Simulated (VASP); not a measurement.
Run report: AlN, geometry relaxation (part 1 of 3)

System: AlN (4 atoms in the cell).
Method: Kohn-Sham DFT of a periodic cell, PBE, VASP PAW PBE potentials, recommended, no spin polarisation (VASP 6.6.1).

The structure derives from an entry of the Crystallography Open Database.

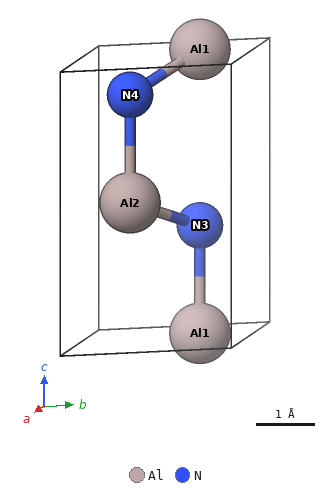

**Figure 1.** The input geometry (ball-and-stick view of the cell of the calculation, seen slightly off an axis; atoms are numbered from 1 in the order of the input). Near neighbours in the crystal (not all of them lie inside the picture): Al has 4 N at 1.89 Å; N has 4 Al at 1.89 Å.

INCAR
```
PREC = Accurate ; ENCUT = 350
EDIFF = 1E-7 ; ISMEAR = 0
SIGMA = 0.02 ; LREAL = False
LASPH = True ; NELM = 80
ALGO = Fast ; ISIF = 3
LWAVE = False ; LCHARG = False
GGA = PE ; IBRION = 2
NSW = 80 ; EDIFFG = -0.002
```

KPOINTS
```
regular mesh
0
Gamma
  12 12 6
```

POSCAR
```
AlN
1.0
    3.1130000000      0.0000000000      0.0000000000
   -1.5565000000      2.6959370800      0.0000000000
    0.0000000000      0.0000000000      4.9810000000
Al N
2 2
Direct
    0.3333333300      0.6666666700      0.0000000000
    0.6666666700      0.3333333300      0.5000000000
    0.3333333300      0.6666666700      0.3800000000
    0.6666666700      0.3333333300      0.8800000000
```

Command:
```bash
cat potpaw_PBE.64/Al/POTCAR potpaw_PBE.64/N/POTCAR > POTCAR
mpirun -np 1 vasp_std > vasp.out
```

OSZICAR
```
N       E                     dE             d eps       ncg     rms          rms(c)
DAV:   1     0.336866518394E+02    0.33687E+02   -0.61540E+03  1856   0.866E+02
DAV:   2    -0.315180990732E+02   -0.65205E+02   -0.60954E+02  2624   0.186E+02
DAV:   3    -0.342841136496E+02   -0.27660E+01   -0.27576E+01  2388   0.416E+01
DAV:   4    -0.343029534073E+02   -0.18840E-01   -0.18837E-01  2044   0.401E+00
DAV:   5    -0.343032040918E+02   -0.25068E-03   -0.25067E-03  2356   0.461E-01    0.119E+01
RMM:   6    -0.296783258029E+02    0.46249E+01   -0.14629E+01  1824   0.248E+01    0.425E+00
RMM:   7    -0.297481887872E+02   -0.69863E-01   -0.14600E+00  1824   0.853E+00    0.307E+00
RMM:   8    -0.297444616521E+02    0.37271E-02   -0.14567E-01  1824   0.363E+00    0.576E-01
RMM:   9    -0.297364563606E+02    0.80053E-02   -0.22933E-02  1824   0.107E+00    0.324E-01
RMM:  10    -0.297363915422E+02    0.64818E-04   -0.63011E-03  1824   0.561E-01    0.192E-01
RMM:  11    -0.297369530932E+02   -0.56155E-03   -0.97799E-04  1825   0.250E-01    0.102E-01
RMM:  12    -0.297368323935E+02    0.12070E-03   -0.11350E-03  1824   0.202E-01    0.212E-02
RMM:  13    -0.297368440802E+02   -0.11687E-04   -0.10872E-04  1824   0.807E-02    0.111E-02
RMM:  14    -0.297368474499E+02   -0.33697E-05   -0.25670E-05  1827   0.320E-02    0.315E-03
RMM:  15    -0.297368484565E+02   -0.10066E-05   -0.11376E-05  1824   0.212E-02    0.433E-03
RMM:  16    -0.297368481240E+02    0.33250E-06   -0.26433E-06  1824   0.115E-02    0.128E-03
RMM:  17    -0.297368481816E+02   -0.57591E-07   -0.50980E-07  1403   0.447E-03
   1 F= -.29736848E+02 E0= -.29736848E+02  d E =-.297368E+02
       N       E                     dE             d eps       ncg     rms          rms(c)
DAV:   1    -0.298524917106E+02   -0.11564E+00   -0.33012E+00  2180   0.176E+01    0.242E+00
RMM:   2    -0.297224863707E+02    0.13001E+00   -0.38347E-01  1824   0.452E+00    0.669E-01
RMM:   3    -0.297223481691E+02    0.13820E-03   -0.62572E-02  1824   0.200E+00    0.224E-01
RMM:   4    -0.297211388464E+02    0.12093E-02   -0.46316E-03  1824   0.630E-01    0.104E-01
RMM:   5    -0.297210484134E+02    0.90433E-04   -0.66289E-04  1824   0.235E-01    0.531E-02
RMM:   6    -0.297211255153E+02   -0.77102E-04   -0.11236E-03  1824   0.231E-01    0.659E-02
RMM:   7    -0.297210225259E+02    0.10299E-03   -0.18769E-04  1827   0.107E-01    0.267E-02
RMM:   8    -0.297210146172E+02    0.79087E-05   -0.12997E-04  1825   0.812E-02    0.735E-03
RMM:   9    -0.297210144999E+02    0.11725E-06   -0.10535E-05  1836   0.283E-02    0.449E-03
RMM:  10    -0.297210143318E+02    0.16810E-06   -0.31728E-06  1827   0.130E-02    0.291E-03
RMM:  11    -0.297210143667E+02   -0.34856E-07   -0.38239E-07  1567   0.556E-03
   2 F= -.29721014E+02 E0= -.29721014E+02  d E =0.158338E-01
       N       E                     dE             d eps       ncg     rms          rms(c)
DAV:   1    -0.298000068567E+02   -0.78993E-01   -0.10577E+00  2084   0.981E+00    0.137E+00
RMM:   2    -0.297574450852E+02    0.42562E-01   -0.13012E-01  1824   0.262E+00    0.366E-01
RMM:   3    -0.297575046642E+02   -0.59579E-04   -0.18360E-02  1824   0.108E+00    0.126E-01
RMM:   4    -0.297571168646E+02    0.38780E-03   -0.12903E-03  1824   0.335E-01    0.568E-02
RMM:   5    -0.297570841609E+02    0.32704E-04   -0.20409E-04  1824   0.129E-01    0.292E-02
RMM:   6    -0.297570931871E+02   -0.90262E-05   -0.29019E-04  1824   0.117E-01    0.305E-02
RMM:   7    -0.297570726594E+02    0.20528E-04   -0.35651E-05  1830   0.485E-02    0.143E-02
RMM:   8    -0.297570708148E+02    0.18446E-05   -0.40569E-05  1824   0.443E-02    0.517E-03
RMM:   9    -0.297570701837E+02    0.63112E-06   -0.18538E-06  1842   0.134E-02    0.218E-03
RMM:  10    -0.297570701184E+02    0.65252E-07   -0.21303E-07  1272   0.415E-03
   3 F= -.29757070E+02 E0= -.29757070E+02  d E =-.202219E-01
       N       E                     dE             d eps       ncg     rms          rms(c)
DAV:   1    -0.297570775860E+02   -0.74023E-05   -0.24446E-04  2200   0.150E-01    0.199E-02
RMM:   2    -0.297570693567E+02    0.82292E-05   -0.26213E-05  1824   0.375E-02    0.573E-03
RMM:   3    -0.297570695204E+02   -0.16369E-06   -0.38832E-06  1823   0.157E-02    0.200E-03
RMM:   4    -0.297570694892E+02    0.31239E-07   -0.29552E-07  1325   0.500E-03
   4 F= -.29757069E+02 E0= -.29757069E+02  d E =-.202213E-01
       N       E                     dE             d eps       ncg     rms          rms(c)
DAV:   1    -0.297573724303E+02   -0.30291E-03   -0.30921E-02  1824   0.163E+00    0.380E-02
RMM:   2    -0.297573753264E+02   -0.28961E-05   -0.32116E-04  1824   0.159E-01    0.212E-02
RMM:   3    -0.297573624271E+02    0.12899E-04   -0.37740E-05  1824   0.583E-02    0.540E-03
RMM:   4    -0.297573623944E+02    0.32710E-07   -0.54835E-06  1824   0.219E-02    0.323E-03
RMM:   5    -0.297573625375E+02   -0.14315E-06   -0.63948E-07  1678   0.724E-03    0.892E-04
RMM:   6    -0.297573625418E+02   -0.42140E-08   -0.17217E-07  1272   0.340E-03
   5 F= -.29757363E+02 E0= -.29757363E+02  d E =-.293053E-03
       N       E                     dE             d eps       ncg     rms          rms(c)
DAV:   1    -0.297574126509E+02   -0.50113E-04   -0.12034E-02  1824   0.102E+00    0.236E-02
RMM:   2    -0.297574137339E+02   -0.10829E-05   -0.12526E-04  1824   0.994E-02    0.132E-02
RMM:   3    -0.297574087021E+02    0.50317E-05   -0.14755E-05  1824   0.365E-02    0.336E-03
RMM:   4    -0.297574086973E+02    0.48442E-08   -0.21612E-06  1824   0.137E-02    0.202E-03
RMM:   5    -0.297574087656E+02   -0.68260E-07   -0.25537E-07  1382   0.455E-03
   6 F= -.29757409E+02 E0= -.29757409E+02  d E =-.339276E-03
       N       E                     dE             d eps       ncg     rms          rms(c)
DAV:   1    -0.297575546212E+02   -0.14592E-03   -0.94922E-03  1960   0.898E-01    0.677E-02
RMM:   2    -0.297574593351E+02    0.95286E-04   -0.19508E-04  1824   0.131E-01    0.381E-02
RMM:   3    -0.297574097250E+02    0.49610E-04   -0.83233E-05  1824   0.735E-02    0.427E-03
RMM:   4    -0.297574097562E+02   -0.31163E-07   -0.60086E-06  1824   0.229E-02    0.200E-03
RMM:   5    -0.297574098201E+02   -0.63919E-07   -0.10107E-06  1811   0.862E-03    0.968E-04
RMM:   6    -0.297574098201E+02    0.29786E-10   -0.21889E-07  1282   0.373E-03
   7 F= -.29757410E+02 E0= -.29757410E+02  d E =-.105452E-05
       N       E                     dE             d eps       ncg     rms          rms(c)
DAV:   1    -0.297574848722E+02   -0.75052E-04   -0.23741E-03  1848   0.449E-01    0.339E-02
RMM:   2    -0.297574616037E+02    0.23268E-04   -0.48445E-05  1824   0.653E-02    0.191E-02
RMM:   3    -0.297574493998E+02    0.12204E-04   -0.20591E-05  1824   0.366E-02    0.217E-03
RMM:   4    -0.297574493661E+02    0.33695E-07   -0.14817E-06  1824   0.114E-02    0.983E-04
RMM:   5    -0.297574493638E+02    0.22690E-08   -0.24545E-07  1281   0.424E-03
   8 F= -.29757449E+02 E0= -.29757449E+02  d E =-.405983E-04
       N       E                     dE             d eps       ncg     rms          rms(c)
DAV:   1    -0.297574493898E+02   -0.23688E-07   -0.96796E-07  2168   0.902E-03    0.855E-04
RMM:   2    -0.297574493651E+02    0.24655E-07   -0.24995E-08   970   0.142E-03
   9 F= -.29757449E+02 E0= -.29757449E+02  d E =-.405996E-04
```

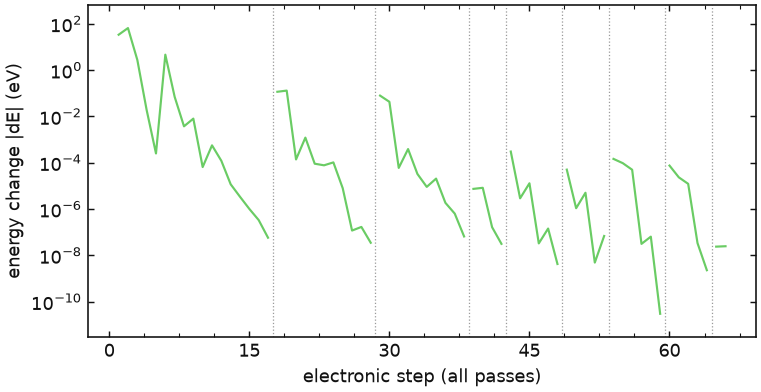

**Figure 2.** Convergence of the self-consistent field: energy change |dE| against the electronic step. Each stretch between dotted lines is the SCF of one geometry step of a relaxation. The 9 ionic steps take 2 to 17 electronic steps each. The density is held fixed in the first few steps, and dE rises again when its update begins.

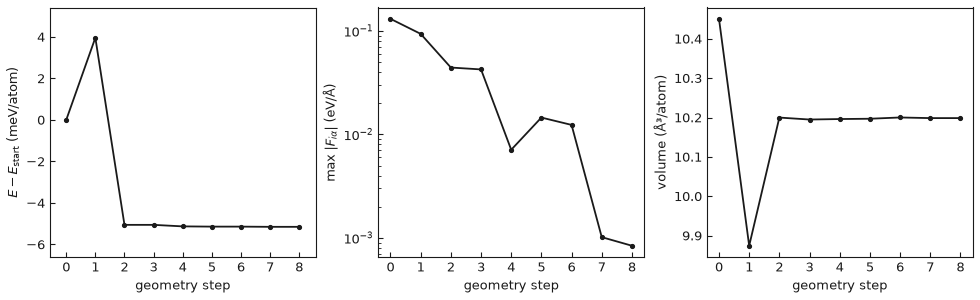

**Figure 3.** Progress of the relaxation, step by step (steps are counted from 0).

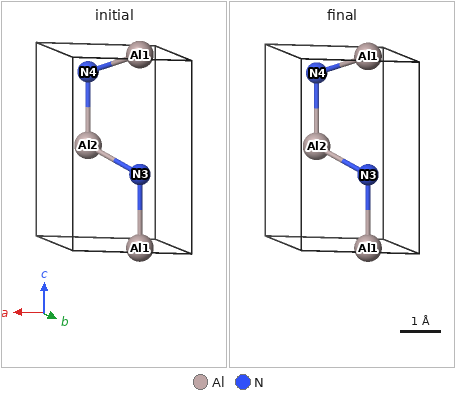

**Figure 4.** Before (left) and after (right) the relaxation, at one scale (ball-and-stick view of the cell of the calculation, seen at an oblique angle). Over 8 geometry steps the energy falls by 5.2 meV per atom. Largest force component: 0.13 eV/Å at the start, 0.00084 eV/Å at the end. The largest moves relative to the cell, 0.006 Å, are those of Al1, Al2, N3 and N4. By element the largest moves are N 0.006 Å, Al 0.006 Å. The drawn cell changes as follows: a = b 3.113 → 3.088 Å (−0.8 %), c 4.981 → 4.938 Å (−0.9 %); the volume changes by −2.4 %. Among the contacts that change: Al1–N4 1.894 → 1.875 Å, Al1–N3 1.893 → 1.888 Å. The space group stays P6_3mc (No. 186). (Atoms are counted from 1 in the order of the input.)

Parts of OUTCAR
```
PREC = Accurate
   ENCUT = 350
   EDIFF = 1E-7
   ISMEAR = 0
   LREAL = False
   LASPH = True
   NELM = 80
   ISIF = 3
   GGA = PE
   IBRION = 2
   NSW = 80
   EDIFFG = -0.002

 ion  position               nearest neighbor table
   1  0.333  0.667  0.000-   3 1.89   4 1.89   4 1.89   4 1.89   2 3.07   2 3.07   2 3.07   2 3.07
                             2 3.07   2 3.07
   2  0.667  0.333  0.500-   4 1.89   3 1.89   3 1.89   3 1.89   1 3.07   1 3.07   1 3.07   1 3.07
                             1 3.07   1 3.07
   3  0.333  0.667  0.380-   1 1.89   2 1.89   2 1.89   2 1.89
   4  0.667  0.333  0.880-   2 1.89   1 1.89   1 1.89   1 1.89

  LATTYP: Found a hexagonal cell.
 ALAT       =     3.1130000000
 C/A-ratio  =     1.6000642467

  Lattice vectors:

 A1 = (   3.1130000000,   0.0000000000,   0.0000000000)
 A2 = (  -1.5565000000,   2.6959370800,   0.0000000000)
 A3 = (   0.0000000000,   0.0000000000,   4.9810000000)

Analysis of symmetry for initial positions (statically):
=====================================================================
 Subroutine PRICEL returns:
 Original cell was already a primitive cell.

 Routine SETGRP: Setting up the symmetry group for a
 hexagonal supercell.

 Subroutine GETGRP returns: Found 12 space group operations
 (whereof  6 operations were pure point group operations)
 out of a pool of 24 trial point group operations.

The static configuration has the point symmetry C_3v.
 The point group associated with its full space group is C_6v.

Analysis of symmetry for dynamics (positions and initial velocities):
=====================================================================
 Subroutine PRICEL returns:
 Original cell was already a primitive cell.

 Routine SETGRP: Setting up the symmetry group for a
 hexagonal supercell.

 Subroutine GETGRP returns: Found 12 space group operations
 (whereof  6 operations were pure point group operations)
 out of a pool of 24 trial point group operations.

The dynamic configuration has the point symmetry C_3v.
 The point group associated with its full space group is C_6v.

 Subroutine INISYM returns: Found 12 space group operations
 (whereof  6 operations are pure point group operations),
 and found     1 'primitive' translations

----------------------------------------------------------------------------------------

                                     Primitive cell

  volume of cell :      41.8028

  direct lattice vectors                    reciprocal lattice vectors
     3.113000000  0.000000000  0.000000000     0.321233537  0.185464269  0.000000000
    -1.556500000  2.695937080  0.000000000     0.000000000  0.370928538  0.000000000
     0.000000000  0.000000000  4.981000000     0.000000000  0.000000000  0.200762899

  length of vectors
     3.113000000  3.112999998  4.981000000     0.370928538  0.370928538  0.200762899

  position of ions in fractional coordinates (direct lattice)
     0.333333330  0.666666670  0.000000000
     0.666666670  0.333333330  0.500000000
     0.333333330  0.666666670  0.380000000
     0.666666670  0.333333330  0.880000000

  ion indices of the primitive-cell ions
   primitive index   ion index
                 1           1
                 2           2
                 3           3
                 4           4

----------------------------------------------------------------------------------------

 KPOINTS: regular mesh

Automatic generation of k-mesh.
 Grid dimensions read from file:
 generate k-points for:   12   12    6

 Generating k-lattice:

  Cartesian coordinates                     Fractional coordinates (reciprocal lattice)
     0.026769461  0.015455356  0.000000000     0.083333333 -0.000000000  0.000000000
     0.000000000  0.030910712  0.000000000     0.000000000  0.083333333  0.000000000
     0.000000000  0.000000000  0.033460483     0.000000000  0.000000000  0.166666667

  Length of vectors
     0.030910711  0.030910712  0.033460483

  Shift w.r.t. Gamma in fractional coordinates (k-lattice)
     0.000000000  0.000000000  0.000000000

 Subroutine IBZKPT returns following result:
 ===========================================

 Found     76 irreducible k-points:

 Following reciprocal coordinates:
            Coordinates               Weight
  0.000000  0.000000  0.000000      1.000000
  0.083333  0.000000  0.000000      6.000000
  0.166667  0.000000  0.000000      6.000000
  0.250000  0.000000  0.000000      6.000000
  0.333333  0.000000  0.000000      6.000000
  0.416667  0.000000  0.000000      6.000000
  0.500000  0.000000  0.000000      3.000000
  0.083333  0.083333  0.000000      6.000000
  0.166667  0.083333  0.000000     12.000000
  0.250000  0.083333  0.000000     12.000000
  0.333333  0.083333  0.000000     12.000000
  0.416667  0.083333  0.000000     12.000000
  0.166667  0.166667  0.000000      6.000000
  0.250000  0.166667  0.000000     12.000000
  0.333333  0.166667  0.000000     12.000000
  0.416667  0.166667  0.000000      6.000000
  0.250000  0.250000  0.000000      6.000000
  0.333333  0.250000  0.000000     12.000000
  0.333333  0.333333  0.000000      2.000000
  0.000000  0.000000  0.166667      2.000000
  0.083333  0.000000  0.166667     12.000000
  0.166667  0.000000  0.166667     12.000000
  0.250000  0.000000  0.166667     12.000000
  0.333333  0.000000  0.166667     12.000000
 [... further k-points ...]
```

(Continued in part 2 of 3.)

Run time: the PBE cell relaxation behind this (4 atoms in its input) took 54 s of wall time on one MPI rank of Intel Xeon Platinum 8488C (Sapphire Rapids). The host was shared with other jobs, which can slow a run.

Checking the settings:

A setting needs another look in the VASP run above. ENCUT = 350 eV lies below the default cutoff (ENMAX) of the N potential. An incomplete basis shows most in the stress, where it acts as a false pressure (Pulay stress), and so also in a relaxed cell. The usual choice for stresses is about 1.3 times the largest ENMAX.

The run was repeated with this line in the INCAR, and nothing else changed:

```
ENCUT = 520
```

|  | first run | second run |
| --- | --- | --- |
| relaxed volume per atom (Å³) | 10.20 | 10.63 |
| relaxed length of the first cell vector (Å) | 3.088 | 3.129 |
| relaxed length of the third cell vector (Å) | 4.938 | 5.016 |
| gap on the k mesh (eV) | 4.38 | 4.06 |

With the change the relaxed volume per atom grows by 0.43 Å³ (4.2 %) and the gap falls by 0.32 eV. As far as this setting goes, the second run's values are the better ones. The other settings and the input cell are as before, and weren't tested. The table's cell vectors are those of the input file, which needn't be the axes named or drawn above.

Both runs used VASP 6.6.1, the later one in a build with local bug fixes that don't change this comparison. The second took 67 s on one core of an Intel Xeon 6975P-C, on a shared host.
